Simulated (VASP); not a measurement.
# Geometry relaxation, with input and output: TiB₂ (part 3 of 3)

The same run, continued: TiB₂ (P6/mmm, 3 atoms in the cell); Kohn-Sham DFT of a periodic cell, PBE, VASP PAW PBE potentials, recommended, no spin polarisation (VASP 6.6.1); cutoff 230 eV, 16×16×14 k-mesh, methfessel-paxton of 0.1 eV. The structure was built on a prototype by a generator; it need not be a known phase.

Geometry of the input (Å; fractional positions):
```
3.0200  0.0000  0.0000
-1.5100  2.6154  0.0000
0.0000  0.0000  3.2000
Ti 0.0000  0.0000  0.0000
B  0.3333  0.6667  0.5000
B  0.6667  0.3333  0.5000
```

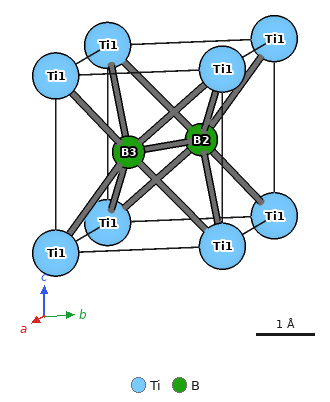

Figure 1. The geometry at step 3, counting from 0 (ball-and-stick view of the cell of the calculation, seen slightly off an axis; atoms are numbered from 1 in the order of the input).

Parts of OUTCAR, continued:
```
 -----------------------------------------------------------------------------------
      2.93191      0.00000      0.00000         0.000000      0.000000      0.000000
     -0.00000      1.69274      1.54352        -0.000000      0.000000      0.000000
      1.46596      0.84637      1.54352        -0.000000     -0.000000     -0.000000
 -----------------------------------------------------------------------------------
    total drift:                                0.000000      0.000000     -0.000000

  FREE ENERGIE OF THE ION-ELECTRON SYSTEM (eV)
  ---------------------------------------------------
  free  energy   TOTEN  =       -24.0982135038 eV

  energy  without entropy=      -24.0982887242  energy(sigma->0) =      -24.09823858

--------------------------------------- Ionic step        3  -------------------------------------------

 number of electron      17.9999963 magnetization

------------------------ aborting loop because EDIFF is reached ----------------------------------------

  FORCE on cell =-STRESS in cart. coord.  units (eV):
  Direction    XX          YY          ZZ          XY          YZ          ZX
  --------------------------------------------------------------------------------------
  -------------------------------------------------------------------------------------
  Total        0.1452251      0.1452251     -0.3229621      0.0000000     -0.0000000      0.0000000
  in kB        9.5361036      9.5361036    -21.2070781      0.0000000     -0.0000000      0.0000000
  external PRESSURE =      -0.7116236 kB  Pullay stress =       0.0000000 kB

 VOLUME and BASIS-vectors are now :
 -----------------------------------------------------------------------------
  energy-cutoff  :      230.00
  volume of cell :       24.40
      direct lattice vectors                 reciprocal lattice vectors
     2.987024984  0.000000000  0.000000000     0.334781264  0.193286053  0.000000000
    -1.493512492  2.586839518  0.000000000     0.000000000  0.386572106  0.000000000
    -0.000000000 -0.000000000  3.157715585     0.000000000 -0.000000000  0.316684633

 POSITION                                       TOTAL-FORCE (eV/Angst)
 -----------------------------------------------------------------------------------
      0.00000      0.00000      0.00000        -0.000000     -0.000000     -0.000000
     -0.00000      1.72456      1.57886         0.000000      0.000000      0.000000
      1.49351      0.86228      1.57886         0.000000     -0.000000     -0.000000
 -----------------------------------------------------------------------------------
    total drift:                               -0.000000      0.000000     -0.000000

  FREE ENERGIE OF THE ION-ELECTRON SYSTEM (eV)
  ---------------------------------------------------
  free  energy   TOTEN  =       -24.1963165250 eV

  energy  without entropy=      -24.1963828288  energy(sigma->0) =      -24.19633863

--------------------------------------- Ionic step        4  -------------------------------------------

 number of electron      17.9999962 magnetization

------------------------ aborting loop because EDIFF is reached ----------------------------------------

  FORCE on cell =-STRESS in cart. coord.  units (eV):
  Direction    XX          YY          ZZ          XY          YZ          ZX
  --------------------------------------------------------------------------------------
  -------------------------------------------------------------------------------------
  Total        0.1844375      0.1844375     -0.2860366      0.0000000      0.0000000     -0.0000000
  in kB       12.1195522     12.1195522    -18.7957207      0.0000000      0.0000000     -0.0000000
  external PRESSURE =       1.8144612 kB  Pullay stress =       0.0000000 kB

 VOLUME and BASIS-vectors are now :
 -----------------------------------------------------------------------------
  energy-cutoff  :      230.00
  volume of cell :       24.38
      direct lattice vectors                 reciprocal lattice vectors
     2.986365483  0.000000000  0.000000000     0.334855196  0.193328738  0.000000000
    -1.493182742  2.586268374  0.000000000     0.000000000  0.386657475  0.000000000
    -0.000000000 -0.000000000  3.156869897     0.000000000 -0.000000000  0.316769469

 POSITION                                       TOTAL-FORCE (eV/Angst)
 -----------------------------------------------------------------------------------
      2.98637      0.00000      0.00000         0.000000     -0.000000      0.000000
     -0.00000      1.72418      1.57843         0.000000     -0.000000      0.000000
      1.49318      0.86209      1.57843        -0.000000      0.000000      0.000000
 -----------------------------------------------------------------------------------
    total drift:                                0.000000      0.000000     -0.000000

  FREE ENERGIE OF THE ION-ELECTRON SYSTEM (eV)
  ---------------------------------------------------
  free  energy   TOTEN  =       -24.1963283455 eV

  energy  without entropy=      -24.1963947394  energy(sigma->0) =      -24.19635048

--------------------------------------- Ionic step        5  -------------------------------------------

 number of electron      17.9999953 magnetization

------------------------ aborting loop because EDIFF is reached ----------------------------------------

  FORCE on cell =-STRESS in cart. coord.  units (eV):
  Direction    XX          YY          ZZ          XY          YZ          ZX
  --------------------------------------------------------------------------------------
  -------------------------------------------------------------------------------------
  Total       -0.0313720     -0.0313720      0.0672385      0.0000000     -0.0000000      0.0000000
  in kB       -2.0619407     -2.0619407      4.4192855      0.0000000     -0.0000000      0.0000000
  external PRESSURE =       0.0984681 kB  Pullay stress =       0.0000000 kB

 VOLUME and BASIS-vectors are now :
 -----------------------------------------------------------------------------
  energy-cutoff  :      230.00
  volume of cell :       24.38
      direct lattice vectors                 reciprocal lattice vectors
     2.992848178  0.000000000 -0.000000000     0.334129879  0.192909976 -0.000000000
    -1.496424089  2.591882552 -0.000000000    -0.000000000  0.385819951 -0.000000000
     0.000000000  0.000000000  3.142507473     0.000000000  0.000000000  0.318217223

 POSITION                                       TOTAL-FORCE (eV/Angst)
 -----------------------------------------------------------------------------------
     -1.49642      2.59188     -0.00000         0.000000      0.000000     -0.000000
     -0.00000      1.72792      1.57125         0.000000      0.000000      0.000000
      1.49642      0.86396      1.57125        -0.000000     -0.000000     -0.000000
 -----------------------------------------------------------------------------------
    total drift:                               -0.000000      0.000000     -0.000000

  FREE ENERGIE OF THE ION-ELECTRON SYSTEM (eV)
  ---------------------------------------------------
  free  energy   TOTEN  =       -24.1971477603 eV

  energy  without entropy=      -24.1972664988  energy(sigma->0) =      -24.19718734

--------------------------------------- Ionic step        6  -------------------------------------------

 number of electron      17.9999955 magnetization

 Free energy of the ion-electron system (eV)
  ---------------------------------------------------
  ext. energy  EPLUGINS =         0.00000000
  ---------------------------------------------------
  free energy    TOTEN  =       -24.19718983 eV

  energy without entropy =      -24.19730122  energy(sigma->0) =      -24.19722696

 E-fermi :  10.6292     XC(G=0): -13.0232

 val. band max:       10.5896811798   @ k =   0.0625   0.0625   0.3571
 cond. band min:      10.6493620025   @ k =   0.0625   0.0625   0.2857
 fundamental gap:      0.0596808227
 Fermi energy:        10.6291523413

 k-point     1 :       0.0000    0.0000    0.0000
  band No.  band energies     occupation
      1     -46.2615      2.00000
      2     -22.6178      2.00000
      3     -22.2863      2.00000
      4     -22.2863      2.00000
      5      -3.1914      2.00000
      6       7.7707      2.00000
      7       7.7707      2.00000
      8       8.3759      2.00000
      9       8.4280      2.00000
     10      12.6162     -0.00000
     11      12.6162     -0.00000
     12      14.5662      0.00000
     13      14.5662      0.00000

 k-point     2 :       0.0625    0.0000    0.0000
  band No.  band energies     occupation
      1     -46.2589      2.00000
      2     -22.6148      2.00000
      3     -22.3048      2.00000
      4     -22.2904      2.00000
      5      -3.1123      2.00000
      6       7.5521      2.00000
      7       7.7622      2.00000
      8       8.3524      2.00000
      9       8.4137      2.00000
     10      12.5927     -0.00000
     11      12.7645      0.00000
     12      14.1992      0.00000
     13      14.2494      0.00000

 k-point     3 :       0.1250    0.0000    0.0000
  band No.  band energies     occupation
      1     -46.2506      2.00000
      2     -22.6061      2.00000
      3     -22.3573      2.00000
      4     -22.3023      2.00000
      5      -2.8763      2.00000
      6       6.9580      2.00000
      7       7.7308      2.00000
      8       8.1633      2.00000
      9       8.5154      2.00000
     10      12.5265     -0.00000
     11      13.1677      0.00000
     12      13.5650      0.00000
     13      13.7595      0.00000

 k-point     4 :       0.1875   -0.0000    0.0000
  band No.  band energies     occupation
      1     -46.2374      2.00000
      2     -22.5931      2.00000
      3     -22.4351      2.00000
      4     -22.3200      2.00000
      5      -2.4885      2.00000
      6       6.1183      2.00000
      7       7.6657      2.00000
      8       7.9395      2.00000
      9       8.6193      2.00000
     10      12.4308     -0.00000
     11      13.0883      0.00000
     12      13.4202      0.00000
     13      13.6815      0.00000

 k-point     5 :       0.2500    0.0000    0.0000
  band No.  band energies     occupation
      1     -46.2210      2.00000
      2     -22.5778      2.00000
      3     -22.5256      2.00000
      4     -22.3406      2.00000
      5      -1.9696      2.00000
      6       5.1530      2.00000
      7       7.5814      2.00000
      8       7.7216      2.00000
      9       8.6400      2.00000
     10      12.3379     -0.00000
     11      12.9016      0.00000
     12      13.3112      0.00000
     13      14.1643      0.00000

 [... the levels of 18 k-points are left out ...]

 k-point    24 :       0.2500    0.1875    0.0000
  band No.  band energies     occupation
      1     -46.1983      2.00000
      2     -22.6500      2.00000
      3     -22.5467      2.00000
      4     -22.4385      2.00000
      5      -0.5366      2.00000
      6       3.7464      2.00000
      7       5.3351      2.00000
      8       7.6775      2.00000
      9      10.2070      2.00000
     10      10.8940     -0.00116
     11      11.9954     -0.00000
     12      13.9134      0.00000
     13      16.1640      0.00000

 [... further k-points ...]

------------------------ aborting loop because EDIFF is reached ----------------------------------------

  FORCE on cell =-STRESS in cart. coord.  units (eV):
  Direction    XX          YY          ZZ          XY          YZ          ZX
  --------------------------------------------------------------------------------------
  -------------------------------------------------------------------------------------
  Total        0.0056135      0.0056135      0.0069941      0.0000000      0.0000000     -0.0000000
  in kB        0.3689372      0.3689372      0.4596738      0.0000000      0.0000000     -0.0000000
  external PRESSURE =       0.3991827 kB  Pullay stress =       0.0000000 kB

 VOLUME and BASIS-vectors are now :
 -----------------------------------------------------------------------------
  energy-cutoff  :      230.00
  volume of cell :       24.38
      direct lattice vectors                 reciprocal lattice vectors
     2.991698078  0.000000000 -0.000000000     0.334258329  0.192984136 -0.000000000
    -1.495849039  2.590886536 -0.000000000    -0.000000000  0.385968272 -0.000000000
     0.000000000  0.000000000  3.145055521     0.000000000  0.000000000  0.317959411

 POSITION                                       TOTAL-FORCE (eV/Angst)
 -----------------------------------------------------------------------------------
      0.00000      0.00000      0.00000         0.000000      0.000000     -0.000000
     -0.00000      1.72726      1.57253        -0.000000     -0.000000     -0.000000
      1.49585      0.86363      1.57253         0.000000      0.000000      0.000000
 -----------------------------------------------------------------------------------
    total drift:                               -0.000000      0.000000     -0.000000

  FREE ENERGIE OF THE ION-ELECTRON SYSTEM (eV)
  ---------------------------------------------------
  free  energy   TOTEN  =       -24.1971898324 eV

  energy  without entropy=      -24.1973012188  energy(sigma->0) =      -24.19722696

 reached required accuracy - stopping structural energy minimisation
```

CONTCAR:
```
TiB2
   1.00000000000000
     2.9916980777663862    0.0000000000000000   -0.0000000000000000
    -1.4958490388831931    2.5908865363536289   -0.0000000000000000
     0.0000000000000000    0.0000000000000000    3.1450555213801548
  Ti              B
     1     2
Direct
     0.0000000000000000    0.0000000000000000    0.0000000000000000
     0.3333333300000021    0.6666666699999979    0.5000000000000000
     0.6666666699999979    0.3333333300000021    0.5000000000000000

  0.00000000E+00  0.00000000E+00  0.00000000E+00
  0.00000000E+00  0.00000000E+00  0.00000000E+00
  0.00000000E+00  0.00000000E+00  0.00000000E+00
```

Trajectory as extended XYZ (Å, eV, eV/Å), 6 frames, from step=0 to step=5:
```
3
Lattice="3.0200 0.0000 0.0000 -1.5100 2.6154 0.0000 0.0000 0.0000 3.2000" Properties=species:S:1:pos:R:3:forces:R:3 step=0 energy=-24.16117
Ti    0.0000    0.0000    0.0000    0.0000   0.0000   0.0000
B     0.0000    1.7436    1.6000    0.0000   0.0000   0.0000
B     1.5100    0.8718    1.6000    0.0000   0.0000   0.0000
3
Lattice="2.9319 0.0000 0.0000 -1.4660 2.5391 0.0000 -0.0000 -0.0000 3.0870" Properties=species:S:1:pos:R:3:forces:R:3 step=1 energy=-24.09821
Ti    2.9319    0.0000    0.0000    0.0000   0.0000   0.0000
B     0.0000    1.6927    1.5435    0.0000   0.0000   0.0000
B     1.4660    0.8464    1.5435    0.0000   0.0000   0.0000
3
Lattice="2.9870 0.0000 0.0000 -1.4935 2.5868 0.0000 -0.0000 -0.0000 3.1577" Properties=species:S:1:pos:R:3:forces:R:3 step=2 energy=-24.19632
Ti    0.0000    0.0000    0.0000    0.0000   0.0000   0.0000
B     0.0000    1.7246    1.5789    0.0000   0.0000   0.0000
B     1.4935    0.8623    1.5789    0.0000   0.0000   0.0000
3
Lattice="2.9864 0.0000 0.0000 -1.4932 2.5863 0.0000 -0.0000 -0.0000 3.1569" Properties=species:S:1:pos:R:3:forces:R:3 step=3 energy=-24.19633
Ti    2.9864    0.0000    0.0000    0.0000   0.0000   0.0000
B     0.0000    1.7242    1.5784    0.0000   0.0000   0.0000
B     1.4932    0.8621    1.5784    0.0000   0.0000   0.0000
3
Lattice="2.9928 0.0000 -0.0000 -1.4964 2.5919 -0.0000 0.0000 0.0000 3.1425" Properties=species:S:1:pos:R:3:forces:R:3 step=4 energy=-24.19715
Ti   -1.4964    2.5919    0.0000    0.0000   0.0000   0.0000
B     0.0000    1.7279    1.5713    0.0000   0.0000   0.0000
B     1.4964    0.8640    1.5713    0.0000   0.0000   0.0000
3
Lattice="2.9917 0.0000 -0.0000 -1.4958 2.5909 -0.0000 0.0000 0.0000 3.1451" Properties=species:S:1:pos:R:3:forces:R:3 step=5 energy=-24.19719
Ti    0.0000    0.0000    0.0000    0.0000   0.0000   0.0000
B     0.0000    1.7273    1.5725    0.0000   0.0000   0.0000
B     1.4958    0.8636    1.5725    0.0000   0.0000   0.0000
```

Key numbers:

```csv
quantity,value
outcome,converged
space group (tolerance 0.01 Å),P6/mmm (191)
electrons treated,18
free energy,−24.1972 eV
Fermi energy,10.629 eV
gap on the k-point mesh,none (metallic)
pressure,0.04 GPa
final volume,24.38 Å³
largest force (length of the vector) at the end,under 0.001 eV/Å
final cell,"a = 2.992 Å, b = 2.992 Å, c = 3.145 Å, α = 90.00°, β = 90.00°, γ = 120.00°"
hardware,"1 thread of Intel Xeon (Granite Rapids), 64 GiB of memory available, shared host"
wall time,94 s
peak memory,0.16 GiB
```

Follow-up:

There is a fault in the input of the VASP run above. ENCUT = 230 eV lies below the default cutoff (ENMAX) of the B potential. An incomplete basis shows most in the stress, where it acts as a false pressure (Pulay stress), and so also in a relaxed cell. The usual choice for stresses is about 1.3 times the largest ENMAX.

So the calculation was run again with this line in the INCAR, all else as before:

```
ENCUT = 420
```

|  | first run | second run |
| --- | --- | --- |
| relaxed volume per atom (Å³) | 8.13 | 8.55 |
| relaxed length of the first cell vector (Å) | 2.992 | 3.032 |
| relaxed length of the third cell vector (Å) | 3.145 | 3.223 |

With the change the relaxed volume per atom grows by 0.42 Å³ (5.2 %). As far as this setting goes, the second run's values are the better ones. The other settings and the input cell are as before, and weren't tested.

Both runs used VASP 6.6.1, the later one in a build with local bug fixes that don't change this comparison. The second took 168 s on one core of an Intel Xeon 6975P-C, on a shared host.

The calculation was launched with:

```sh
cat potpaw_PBE.64/Ti_sv/POTCAR potpaw_PBE.64/B/POTCAR > POTCAR
mpirun -np 1 vasp_std > vasp.out
```
